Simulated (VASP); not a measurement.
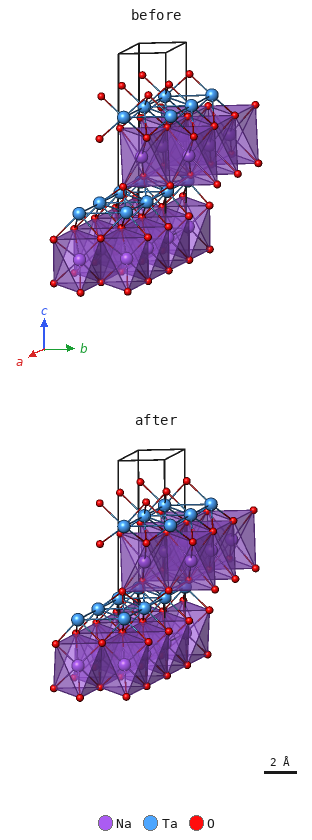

The structure of a crystal of NaTaO2 (a generated structure, set up in P1) before (top) and after (bottom) a relaxation, at one scale.

A polyhedral model of the cell of the calculation, repeated 3 × 2 × 1 with one cell outlined, seen slightly off an axis.

The run lets cell and atoms move.

Method: Kohn-Sham DFT of a periodic cell, PBE, VASP PAW PBE potentials, recommended (VASP 6.6.1).

The input:
```
PREC = Normal
ENCUT = 520
EDIFF = 1E-5
ISMEAR = 0
SIGMA = 0.05
LREAL = Auto
LASPH = True
NELM = 80
ALGO = Fast
ISIF = 3
LWAVE = False
LCHARG = False
GGA = PE
IBRION = 2
NSW = 110
EDIFFG = -0.03
ISYM = 0
KPAR = 2
```

Run as
```bash
cat potpaw_PBE.64/Na_pv/POTCAR potpaw_PBE.64/Ta_pv/POTCAR potpaw_PBE.64/O/POTCAR > POTCAR
mpirun -np 2 vasp_std > vasp.out
```

Question: Describe what moved and what it gained.

Answer: The energy falls by 125 meV per atom in 41 geometry steps. Largest force component: 5.6 eV/Å at the start, 0.026 eV/Å at the end. The pressure goes from −0.83 to −0.04 GPa. The atom that moves furthest relative to the cell is a Na atom (0.27 Å roughly along [−1 1 0]). By element the largest moves are Na 0.27 Å, Ta 0.19 Å, O 0.12 Å. Cell: a 2.947 → 2.952 Å (+0.2 %), b 2.997 → 2.951 Å (−1.5 %), c 12.185 → 12.059 Å (−1.0 %), α 89.5° → 89.9°, γ 120.1° → 120.0°. Volume −2.2 %. Some distances before and after: O–Ta 2.424 → 2.167 Å, O–Ta 2.389 → 2.166 Å, Na–Ta 3.217 → 3.013 Å, Na–O 2.580 → 2.395 Å. Among the angles between lasting bonds that change: O–Na–O 168.9° → 179.2°, Na–O–Ta 145.4° → 135.9°, O–Na–O 95.5° → 104.6°. The space group stays P1 (No. 1). At step 1 the optimiser overshot: the energy rose above the start, and later steps came back.

Cost: the PBE cell relaxation behind this (8 atoms in its input) took 15 min of wall time on 2 MPI ranks of Intel Xeon Platinum 8488C (Sapphire Rapids). The host was shared, so the time is rough.

A closer look at the VASP input:

The output of the VASP run above holds a warning:

```
You have a (more or less) 'small supercell' and for smaller cells
it is recommended to use the reciprocal-space projection scheme!
The real-space optimization is not efficient for small cells and it
is also less accurate ...
Therefore, set LREAL=.FALSE. in the INCAR file.
```

LREAL = Auto evaluates the projectors on a real-space grid. That approximation is meant to save time in large cells, and LREAL = .FALSE. avoids its error.

The run was repeated with this line in the INCAR, and nothing else changed:

```
LREAL = .FALSE.
```

The warning no longer appears.

|  | first run | second run |
| --- | --- | --- |
| relaxed length of the first cell vector (Å) | 2.952 | 2.952 |
| relaxed length of the second cell vector (Å) | 2.951 | 2.950 |
| relaxed length of the third cell vector (Å) | 12.059 | 12.048 |

Here the values hardly move, which could only be known by checking.

Both runs used VASP 6.6.1, the later one in a build with local bug fixes. The second took 24 min on one core of an Intel Xeon Platinum 8375C, on a shared host.
